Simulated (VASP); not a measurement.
**Geometry relaxation of GaSi₂P (part 6 of 6)**

GaSi₂P (interface cell, 16 atoms in the cell); Kohn-Sham DFT of a periodic cell, LDA, VASP PAW LDA potentials, recommended, no spin polarisation (VASP 6.6.1); cutoff 220 eV, 3×2×1 k-mesh, Gaussian smearing of 0.05 eV. 

Geometry of the input (Å; fractional positions):
```
3.8521  0.0000  0.0000
0.0000  5.4477  0.0000
0.0000  0.0000  15.4083
Ga 0.0000  0.0000  0.0000
Ga 0.5000  0.5000  0.1252
Ga 0.0000  0.0000  0.2504
Ga 0.5000  0.5000  0.3756
P  0.0000  0.2500  0.1252
P  0.5000  0.7500  0.0000
P  0.0000  0.2500  0.3756
P  0.5000  0.7500  0.2504
Si 0.0000  0.0000  0.5008
Si 0.5000  0.5000  0.6256
Si 0.0000  0.2500  0.6256
Si 0.5000  0.7500  0.5008
Si 0.0000  0.0000  0.7504
Si 0.5000  0.5000  0.8752
Si 0.0000  0.2500  0.8752
Si 0.5000  0.7500  0.7504
```

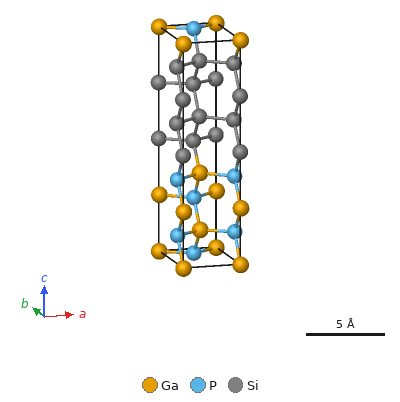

Figure 1. The geometry at step 24, counting from 0 (ball-and-stick view of the cell of the calculation, seen slightly off an axis).

## Trajectory as extended XYZ, continued
```
16
Lattice="3.8521 0.0000 0.0000 0.0000 5.4477 0.0000 0.0000 0.0000 14.8491" Properties=species:S:1:pos:R:3:forces:R:3 step=20 energy=-87.68118
Ga    0.0000    5.3964   14.8242    0.0000   0.0257   0.0077
Ga    1.9260    2.5970    1.8506    0.0000   0.0315   0.0051
Ga    0.0000    5.3207    3.7311    0.0000   0.0313  -0.0105
Ga    1.9260    2.6722    5.6060    0.0000   0.0266  -0.0097
P     0.0000    1.2723    1.8850    0.0000  -0.0316  -0.0248
P     1.9260    4.0351    0.0207    0.0000  -0.0532   0.0007
P     0.0000    1.3116    5.5598    0.0000  -0.0550   0.0017
P     1.9260    3.9962    3.6967    0.0000  -0.0322   0.0206
Si    0.0000    0.0474    7.4182    0.0000   0.0145   0.0031
Si    1.9260    2.8030    9.3179    0.0000   0.0520  -0.0092
Si    0.0000    1.4736    9.2499    0.0000  -0.0284   0.0210
Si    1.9260    4.1661    7.4367    0.0000  -0.0097   0.0059
Si    0.0000    0.0791   11.1104    0.0000   0.0545   0.0109
Si    1.9260    2.7714   13.0109    0.0000   0.0146  -0.0075
Si    0.0000    1.4420   12.9922    0.0000  -0.0097  -0.0037
Si    1.9260    4.1974   11.1781    0.0000  -0.0309  -0.0112
16
Lattice="3.8521 0.0000 0.0000 0.0000 5.4477 0.0000 0.0000 0.0000 14.8406" Properties=species:S:1:pos:R:3:forces:R:3 step=22 energy=-87.68156
Ga    0.0000    5.3975   14.8162    0.0000   0.0065   0.0007
Ga    1.9260    2.5973    1.8494    0.0000   0.0184   0.0063
Ga    0.0000    5.3210    3.7291    0.0000   0.0185  -0.0114
Ga    1.9260    2.6733    5.6022    0.0000   0.0076  -0.0028
P     0.0000    1.2720    1.8842    0.0000  -0.0174  -0.0215
P     1.9260    4.0346    0.0208    0.0000  -0.0359   0.0000
P     0.0000    1.3111    5.5567    0.0000  -0.0375   0.0006
P     1.9260    3.9960    3.6944    0.0000  -0.0180   0.0170
Si    0.0000    0.0471    7.4137    0.0000   0.0069   0.0059
Si    1.9260    2.8032    9.3126    0.0000   0.0324  -0.0097
Si    0.0000    1.4728    9.2444    0.0000  -0.0096   0.0179
Si    1.9260    4.1659    7.4329    0.0000  -0.0006   0.0000
Si    0.0000    0.0795   11.1038    0.0000   0.0336   0.0128
Si    1.9260    2.7713   13.0036    0.0000   0.0064  -0.0077
Si    0.0000    1.4418   12.9842    0.0000  -0.0003   0.0021
Si    1.9260    4.1966   11.1718    0.0000  -0.0109  -0.0103
16
Lattice="3.8521 0.0000 0.0000 0.0000 5.4477 0.0000 0.0000 0.0000 14.8357" Properties=species:S:1:pos:R:3:forces:R:3 step=24 energy=-87.68185
Ga    0.0000    5.3943   14.8092    0.0000   0.0205   0.0198
Ga    1.9260    2.5981    1.8498    0.0000   0.0004   0.0048
Ga    0.0000    5.3218    3.7263    0.0000   0.0004  -0.0085
Ga    1.9260    2.6702    5.6022    0.0000   0.0218  -0.0204
P     0.0000    1.2713    1.8814    0.0000  -0.0120  -0.0194
P     1.9260    4.0330    0.0203    0.0000  -0.0220   0.0085
P     0.0000    1.3094    5.5550    0.0000  -0.0231  -0.0059
P     1.9260    3.9953    3.6948    0.0000  -0.0126   0.0166
Si    0.0000    0.0490    7.4122    0.0000  -0.0252   0.0103
Si    1.9260    2.8051    9.3085    0.0000   0.0169  -0.0037
Si    0.0000    1.4739    9.2432    0.0000   0.0016   0.0096
Si    1.9260    4.1659    7.4290    0.0000   0.0196   0.0067
Si    0.0000    0.0813   11.1018    0.0000   0.0195   0.0042
Si    1.9260    2.7729   12.9986    0.0000  -0.0247  -0.0144
Si    0.0000    1.4419   12.9817    0.0000   0.0199  -0.0060
Si    1.9260    4.1978   11.1669    0.0000  -0.0010  -0.0022
16
Lattice="3.8521 0.0000 0.0000 0.0000 5.4477 0.0000 0.0000 0.0000 14.8324" Properties=species:S:1:pos:R:3:forces:R:3 step=26 energy=-87.68203
Ga    0.0000    5.3949   14.8065    0.0000  -0.0019  -0.0035
Ga    1.9260    2.5982    1.8497    0.0000  -0.0064   0.0073
Ga    0.0000    5.3219    3.7249    0.0000  -0.0058  -0.0098
Ga    1.9260    2.6708    5.6003    0.0000  -0.0012   0.0030
P     0.0000    1.2707    1.8798    0.0000   0.0013  -0.0001
P     1.9260    4.0318    0.0207    0.0000  -0.0063  -0.0018
P     0.0000    1.3081    5.5535    0.0000  -0.0065   0.0009
P     1.9260    3.9946    3.6949    0.0000   0.0004  -0.0020
Si    0.0000    0.0481    7.4112    0.0000  -0.0068   0.0092
Si    1.9260    2.8062    9.3061    0.0000   0.0038  -0.0034
Si    0.0000    1.4741    9.2417    0.0000   0.0102  -0.0021
Si    1.9260    4.1668    7.4275    0.0000   0.0059   0.0002
Si    0.0000    0.0824   11.0997    0.0000   0.0032   0.0058
Si    1.9260    2.7720   12.9949    0.0000  -0.0074  -0.0072
Si    0.0000    1.4428   12.9787    0.0000   0.0066   0.0003
Si    1.9260    4.1979   11.1641    0.0000   0.0109   0.0031
```

The LDA cell relaxation behind this (16 atoms in its input) needed 61 s on 8 MPI ranks of Intel Xeon Platinum 8559C (Emerald Rapids). Command: `mpirun -np 8 vasp_std > vasp.out`. The host was shared, so the time is rough.

Refining the calculation:

There is a fault in the input of the VASP run above. ENCUT = 220 eV lies below the default cutoff (ENMAX) of the Ga_d potential. An incomplete basis shows most in the stress, where it acts as a false pressure (Pulay stress), and so also in a relaxed cell. The usual choice for stresses is about 1.3 times the largest ENMAX.

So the calculation was run again with this line in the INCAR, all else as before:

```
ENCUT = 380
```

|  | first run | second run |
| --- | --- | --- |
| relaxed volume per atom (Å³) | 19.45 | 19.99 |
| relaxed length of the third cell vector (Å) | 14.832 | 15.244 |
| gap on the k mesh (eV) | 0.38 | 0.71 |

With the change the gap rises by 0.33 eV and the relaxed volume per atom grows by 0.54 Å³ (2.8 %). As far as this setting goes, the second run's values are the better ones. The other settings and the input cell are as before, and weren't tested. Both runs hold part of the cell fixed (LATTICE_CONSTRAINTS).

Both runs used VASP 6.6.1, the later one in a build with local bug fixes that don't change this comparison. The second took 20 min on one core of an Intel Xeon Platinum 8375C, on a shared host.
